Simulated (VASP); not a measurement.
## GaBPN: potential calculation (part 2 of 2)

GaBPN (interface cell, 8 atoms in the cell); Kohn-Sham DFT of a periodic cell, LDA, VASP PAW LDA potentials, recommended, no spin polarisation (VASP 6.6.1); cutoff 220 eV, 3×2×2 k-mesh, Gaussian smearing of 0.05 eV. 

Geometry of the input (Å; fractional positions):
```
3.1958  0.0000  -0.0000
0.0000  4.5196  0.0000
-0.0000  0.0000  6.3917
B  0.0000  0.0000  0.0000
B  0.5000  0.5000  0.2515
P  -0.0000  0.2500  0.2515
P  0.5000  0.7500  -0.0000
Ga -0.0000  0.0000  0.5031
Ga 0.5000  0.5000  0.7515
N  -0.0000  0.2500  0.7515
N  0.5000  0.7500  0.5031
```

## Parts of OUTCAR, continued
```
 k-point     2 :       0.3333    0.0000    0.0000
  band No.  band energies     occupation
      1      -9.3966      2.00000
      2      -9.2575      2.00000
      3      -8.5669      2.00000
      4      -8.4933      2.00000
      5      -8.1788      2.00000
      6      -8.1328      2.00000
      7      -8.0455      2.00000
      8      -8.0112      2.00000
      9      -7.9780      2.00000
     10      -7.9643      2.00000
     11      -7.6608      2.00000
     12      -6.3139      2.00000
     13      -5.4808      2.00000
     14      -4.3804      2.00000
     15      -1.1821      2.00000
     16      -0.3866      2.00000
     17       0.0169      2.00000
     18       0.8754      2.00000
     19       2.0701      2.00000
     20       2.6891      2.00000
     21       2.7093      2.00000
     22       2.9370      2.00000
     23       3.1504      2.00000
     24       3.8318      2.00000
     25       4.0273      2.00000
     26       6.0392      2.00000
     27       8.5731      0.00000
     28       8.7638      0.00000
     29       9.8784      0.00000
     30      10.2493      0.00000
     31      11.0149      0.00000

 k-point     3 :       0.0000    0.5000    0.0000
  band No.  band energies     occupation
      1      -9.4222      2.00000
      2      -9.4012      2.00000
      3      -8.5820      2.00000
      4      -8.5259      2.00000
      5      -8.1646      2.00000
      6      -8.1352      2.00000
      7      -8.0901      2.00000
      8      -8.0604      2.00000
      9      -7.9530      2.00000
     10      -7.9293      2.00000
     11      -7.6592      2.00000
     12      -7.6447      2.00000
     13      -5.8831      2.00000
     14      -5.8706      2.00000
     15      -1.8941      2.00000
     16      -1.8915      2.00000
     17       2.7425      2.00000
     18       2.7519      2.00000
     19       4.1982      2.00000
     20       4.2214      2.00000
     21       4.2266      2.00000
     22       4.2355      2.00000
     23       5.0923      2.00000
     24       5.1036      2.00000
     25       5.3162      2.00000
     26       5.3220      2.00000
     27       8.3332      0.00000
     28       8.3848      0.00000
     29      10.7289      0.00000
     30      10.7380      0.00000
     31      12.2129      0.00000

 k-point     4 :       0.3333    0.5000    0.0000
  band No.  band energies     occupation
      1      -9.3249      2.00000
      2      -9.3042      2.00000
      3      -8.5376      2.00000
      4      -8.4813      2.00000
      5      -8.1570      2.00000
      6      -8.1332      2.00000
      7      -8.0712      2.00000
      8      -8.0392      2.00000
      9      -7.9652      2.00000
     10      -7.9415      2.00000
     11      -6.8926      2.00000
     12      -6.8749      2.00000
     13      -4.9319      2.00000
     14      -4.9148      2.00000
     15      -1.0234      2.00000
     16      -1.0131      2.00000
     17      -0.5751      2.00000
     18      -0.5680      2.00000
     19       1.6024      2.00000
     20       1.6179      2.00000
     21       3.1864      2.00000
     22       3.2004      2.00000
     23       4.7860      2.00000
     24       4.7871      2.00000
     25       4.9907      2.00000
     26       5.0048      2.00000
     27       9.6883      0.00000
     28       9.7350      0.00000
     29      11.1859      0.00000
     30      11.1913      0.00000
     31      12.1924      0.00000

 k-point     5 :       0.0000    0.0000    0.5000
  band No.  band energies     occupation
      1      -9.6920      2.00000
      2      -9.3832      2.00000
      3      -8.7002      2.00000
      4      -8.4838      2.00000
      5      -8.1865      2.00000
      6      -8.1328      2.00000
      7      -8.1175      2.00000
      8      -8.1057      2.00000
      9      -8.0249      2.00000
     10      -7.9680      2.00000
     11      -7.9168      2.00000
     12      -7.7059      2.00000
     13      -5.9366      2.00000
     14      -4.1645      2.00000
     15      -1.0594      2.00000
     16      -0.7000      2.00000
     17       1.0322      2.00000
     18       1.1870      2.00000
     19       2.9506      2.00000
     20       3.3354      2.00000
     21       3.6654      2.00000
     22       3.9674      2.00000
     23       4.5537      2.00000
     24       5.1213      2.00000
     25       5.9581      2.00000
     26       6.2592      2.00000
     27       9.0384      0.00000
     28      10.1624      0.00000
     29      10.5126      0.00000
     30      11.0975      0.00000
     31      11.3106      0.00000

 k-point     6 :       0.3333    0.0000    0.5000
  band No.  band energies     occupation
      1      -9.3524      2.00000
      2      -9.2657      2.00000
      3      -8.5529      2.00000
      4      -8.4441      2.00000
      5      -8.1835      2.00000
      6      -8.1278      2.00000
      7      -8.0473      2.00000
      8      -8.0280      2.00000
      9      -7.9784      2.00000
     10      -7.9618      2.00000
     11      -7.5271      2.00000
     12      -6.7881      2.00000
     13      -5.6507      2.00000
     14      -3.9582      2.00000
     15      -1.0850      2.00000
     16      -0.5133      2.00000
     17       1.0991      2.00000
     18       1.6608      2.00000
     19       1.7024      2.00000
     20       2.0710      2.00000
     21       2.2962      2.00000
     22       2.3345      2.00000
     23       3.5699      2.00000
     24       3.8175      2.00000
     25       4.0872      2.00000
     26       4.2481      2.00000
     27       8.6145      0.00000
     28       9.3970      0.00000
     29      10.9544      0.00000
     30      11.0684      0.00000
     31      11.6784      0.00000

 k-point     7 :       0.0000    0.5000    0.5000
  band No.  band energies     occupation
      1      -9.4106      2.00000
      2      -9.3909      2.00000
      3      -8.5683      2.00000
      4      -8.5174      2.00000
      5      -8.1641      2.00000
      6      -8.1352      2.00000
      7      -8.0770      2.00000
      8      -8.0447      2.00000
      9      -7.9454      2.00000
     10      -7.9222      2.00000
     11      -7.4951      2.00000
     12      -7.4816      2.00000
     13      -6.3950      2.00000
     14      -6.3835      2.00000
     15      -0.4150      2.00000
     16      -0.3884      2.00000
     17       0.9676      2.00000
     18       1.0060      2.00000
     19       4.3976      2.00000
     20       4.4261      2.00000
     21       4.4423      2.00000
     22       4.4442      2.00000
     23       4.8320      2.00000
     24       4.8362      2.00000
     25       4.8527      2.00000
     26       4.8795      2.00000
     27       9.4320      0.00000
     28       9.4445      0.00000
     29      10.9371      0.00000
     30      10.9545      0.00000
     31      11.7422      0.00000

 k-point     8 :       0.3333    0.5000    0.5000
  band No.  band energies     occupation
      1      -9.3197      2.00000
      2      -9.2996      2.00000
      3      -8.5301      2.00000
      4      -8.4751      2.00000
      5      -8.1635      2.00000
      6      -8.1398      2.00000
      7      -8.0745      2.00000
      8      -8.0428      2.00000
      9      -7.9613      2.00000
     10      -7.9375      2.00000
     11      -6.7869      2.00000
     12      -6.7674      2.00000
     13      -5.2912      2.00000
     14      -5.2742      2.00000
     15      -0.6729      2.00000
     16      -0.6514      2.00000
     17      -0.0866      2.00000
     18      -0.0544      2.00000
     19       1.8920      2.00000
     20       1.9008      2.00000
     21       2.2439      2.00000
     22       2.2711      2.00000
     23       4.4642      2.00000
     24       4.4946      2.00000
     25       4.7636      2.00000
     26       4.7837      2.00000
     27      10.1001      0.00000
     28      10.1377      0.00000
     29      11.3960      0.00000
     30      11.4134      0.00000
     31      12.4560      0.00000

------------------------ aborting loop because EDIFF is reached ----------------------------------------

  FORCE on cell =-STRESS in cart. coord.  units (eV):
  Direction    XX          YY          ZZ          XY          YZ          ZX
  --------------------------------------------------------------------------------------
  -------------------------------------------------------------------------------------
  Total      -26.1062044    -23.8660883    -15.1594476      0.0000000      0.4435565      0.0000000
  in kB     -453.0620314   -414.1857716   -263.0857401      0.0000000      7.6977330      0.0000000
  external PRESSURE =    -376.7778477 kB  Pullay stress =       0.0000000 kB

 VOLUME and BASIS-vectors are now :
 -----------------------------------------------------------------------------
  energy-cutoff  :      220.00
  volume of cell :       92.32
      direct lattice vectors                 reciprocal lattice vectors
     3.195820709  0.000000000  0.000000000     0.312908668  0.000000000  0.000000000
     0.000000000  4.519572990  0.000000000     0.000000000  0.221259841  0.000000000
     0.000000000  0.000000000  6.391706699     0.000000000  0.000000000  0.156452736

 POSITION                                       TOTAL-FORCE (eV/Angst)
 -----------------------------------------------------------------------------------
      0.00000      0.00000      0.00000         0.000000      1.566663     -1.928763
      1.59791      2.25979      1.60771         0.000000      1.497639      1.903949
      0.00000      1.12989      1.60771         0.000000      4.405883     -5.565535
      1.59791      3.38968      0.00000         0.000000      4.727167      6.040056
      0.00000      0.00000      3.21541         0.000000     -4.077803      5.210546
      1.59791      2.25979      4.80356         0.000000     -4.389904     -5.659052
      0.00000      1.12989      4.80356         0.000000     -1.895493      1.814344
      1.59791      3.38968      3.21541         0.000000     -1.834151     -1.815546
 -----------------------------------------------------------------------------------
    total drift:                                0.000000      0.000609     -0.007507

  FREE ENERGIE OF THE ION-ELECTRON SYSTEM (eV)
  ---------------------------------------------------
  free  energy   TOTEN  =       -51.3328872970 eV

  energy  without entropy=      -51.3328872970  energy(sigma->0) =      -51.33288730
```

## CONTCAR
```
GaBPN
   1.00000000000000
     3.1958207093000000    0.0000000000000000    0.0000000000000000
     0.0000000000000000    4.5195729900000003    0.0000000000000000
     0.0000000000000000    0.0000000000000000    6.3917066992000002
  B               P               Ga              N
     2     2     2     2
Direct
     0.0000000000000000    0.0000000000000000    0.0000000000000000
     0.5000000000000000    0.5000000000000000    0.2515298802000032
     0.0000000000000000    0.2500000000000000    0.2515298802000032
     0.5000000000000000    0.7500000000000000    0.0000000000000000
     0.0000000000000000    0.0000000000000000    0.5030597602999975
     0.5000000000000000    0.5000000000000000    0.7515298802000032
     0.0000000000000000    0.2500000000000000    0.7515298802000032
     0.5000000000000000    0.7500000000000000    0.5030597602999975

  0.00000000E+00  0.00000000E+00  0.00000000E+00
  0.00000000E+00  0.00000000E+00  0.00000000E+00
  0.00000000E+00  0.00000000E+00  0.00000000E+00
  0.00000000E+00  0.00000000E+00  0.00000000E+00
  0.00000000E+00  0.00000000E+00  0.00000000E+00
  0.00000000E+00  0.00000000E+00  0.00000000E+00
  0.00000000E+00  0.00000000E+00  0.00000000E+00
  0.00000000E+00  0.00000000E+00  0.00000000E+00
```

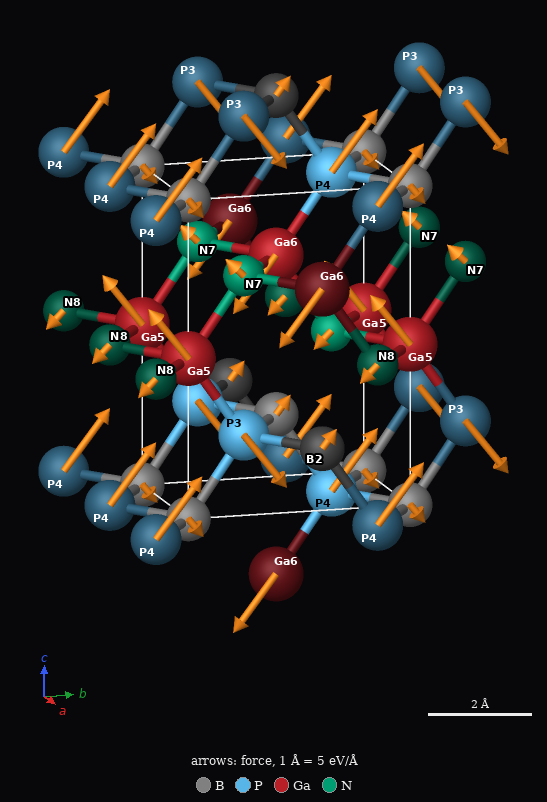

Fig. 1: Forces on the atoms as orange arrows (ball-and-stick view of the cell of the calculation, seen slightly off an axis; neighbours outside the cell are drawn fainter; atoms are numbered from 1 in the order of the input). The largest act on P4 (7.67 eV/Å); Ga6 (7.16 eV/Å); P3 (7.10 eV/Å); Ga5 (6.62 eV/Å), among others. 

## Summary

```json
{"quantity": "outcome", "value": "converged"}
{"quantity": "electrons treated", "value": "52"}
{"quantity": "free energy", "value": "−51.3329 eV"}
{"quantity": "Fermi energy of the self-consistent step", "value": "6.865 eV"}
{"quantity": "gap on the k-point mesh", "value": "1.72 eV"}
{"quantity": "largest force (length of the vector)", "value": "7.670 eV/Å"}
{"quantity": "wall time", "value": "3.7 s (CPU time 6.4 s)"}
{"quantity": "peak memory", "value": "0.11 GiB"}
```

## Remarks

The k-point mesh may be coarse for a cell of this size, so the results may not be converged.

Hardware: 2 MPI ranks of Intel Xeon Platinum 8375C (Ice Lake). The host was shared with other jobs.

Checking the settings:

There is a fault in the input of the VASP run above. ENCUT = 220 eV lies below the default cutoff (ENMAX) of the N potential. An incomplete basis shows most in the stress, where it acts as a false pressure (Pulay stress), and so also in a relaxed cell. The usual choice for stresses is about 1.3 times the largest ENMAX.

So the calculation was run again with this line in the INCAR, all else as before:

```
ENCUT = 520
```

|  | first run | second run |
| --- | --- | --- |
| pressure (GPa) | -37.68 | 7.26 |
| gap on the k mesh (eV) | 1.72 | 1.85 |
| largest force on an atom (eV/Å) | 7.670 | 7.622 |

With the change the pressure rises by 44.94 GPa and the gap rises by 0.13 eV. As far as this setting goes, the second run's values are the better ones. The other settings and the input cell are as before, and weren't tested.

Both runs used VASP 6.6.1, the later one in a build with local bug fixes that don't change this comparison. The second took 12 s on one core of an Intel Xeon 6975P-C, on a shared host.

The run was launched with:

```sh
cat potpaw_LDA.64/B/POTCAR potpaw_LDA.64/P/POTCAR potpaw_LDA.64/Ga_d/POTCAR potpaw_LDA.64/N/POTCAR > POTCAR
mpirun -np 2 vasp_std > vasp.out
```
